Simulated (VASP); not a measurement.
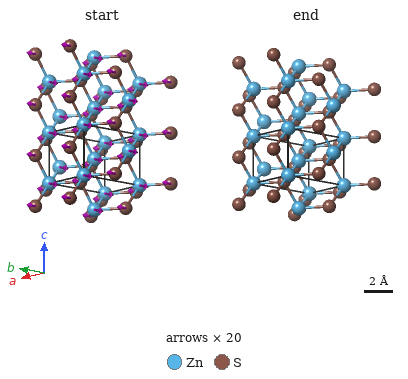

The structure of a crystal of ZnS (a generated structure, set up in Imm2) before (left) and after (right) a relaxation, at one scale. The purple arrows give the displacements (the part carried along by the change of the cell is left out), 20 times their true length.

Style: ball-and-stick. Shown: the cell of the calculation, repeated 1 × 1 × 2 with one cell outlined, from a free direction.

The run lets the atoms and part of the cell move.

Computed with VASP 6.6.1, Kohn-Sham DFT of a periodic cell, LDA, VASP PAW LDA potentials, recommended.

Input
```
SYSTEM = ZnS
PREC     = Accurate       ! precision mode
ENCUT    = 220            ! plane-wave cutoff, eV
EDIFF    = 1E-6           ! SCF threshold, eV
ISMEAR   = 0              ! smearing method
SIGMA    = 0.02           ! smearing width, eV
LREAL    = .FALSE.        ! projectors in reciprocal space
LASPH    = .TRUE.         ! aspherical terms in the spheres
NELM     = 80             ! most SCF steps
ALGO     = Fast           ! electronic algorithm
ISIF     = 3              ! what is computed and relaxed
LWAVE    = .FALSE.        ! write WAVECAR
LCHARG   = .FALSE.        ! write CHGCAR
IBRION   = 2              ! ionic algorithm
NSW      = 60             ! ionic steps
EDIFFG   = -0.01          ! ionic threshold
LATTICE_CONSTRAINTS= .FALSE. .FALSE. .TRUE.
```

Launched with:
```bash
cat potpaw_LDA.64/Zn/POTCAR potpaw_LDA.64/S/POTCAR > POTCAR
mpirun -np 1 vasp_std > vasp.out
```

> Summarise the run.

After 8 geometry steps the energy has fallen by 81.2 meV per atom. Largest force component: 0.054 eV/Å at the start, 0.00038 eV/Å at the end. Pressure: −20.75 GPa at the start and −10.36 GPa at the end. The largest moves relative to the cell, 0.044 Å, are those of Zn and S atoms. By element the largest moves are Zn 0.044 Å, S 0.044 Å. The drawn cell changes as follows: a unchanged at 3.829 Å, b unchanged at 5.416 Å, c 3.786 → 3.523 Å (−6.9 %); the volume changes by −6.9 %. Among the contacts that change: S–Zn 2.327 → 2.276 Å, S–Zn 2.345 → 2.295 Å. Among the angles between lasting bonds that change: S–Zn–S 108.9° → 101.4°, Zn–S–Zn 108.9° → 101.4°, S–Zn–S 109.5° → 113.0°. The space group stays Imm2 (No. 44).

The LDA cell relaxation behind this (4 atoms in its input) took 27 s of wall time on one MPI rank of Intel Xeon Platinum 8259CL (Skylake/Cascade Lake). The host was shared with other jobs, which can slow a run.

Checking the settings:

A setting needs another look in the VASP run above. ENCUT = 220 eV lies below the default cutoff (ENMAX) of the Zn potential. An incomplete basis shows most in the stress, where it acts as a false pressure (Pulay stress), and so also in a relaxed cell. The usual choice for stresses is about 1.3 times the largest ENMAX.

The run was repeated with this line in the INCAR, all else as before:

```
ENCUT = 360
```

|  | first run | second run |
| --- | --- | --- |
| relaxed volume per atom (Å³) | 18.26 | 19.24 |
| relaxed length of the third cell vector (Å) | 3.523 | 3.711 |
| gap on the k mesh (eV) | 1.76 | 1.85 |

With the change the relaxed volume per atom grows by 0.98 Å³ (5.4 %) and the gap rises by 0.09 eV. As far as this setting goes, the second run's values are the better ones. The other settings and the input cell are as before, and weren't tested. The table's cell vectors are those of the input file, which needn't be the axes named or drawn above. Both runs hold part of the cell fixed (LATTICE_CONSTRAINTS).

Both runs used VASP 6.6.1, the later one in a build with local bug fixes that don't change this comparison. The second took 22 s on one core of an Intel Xeon Platinum 8375C, on a shared host.
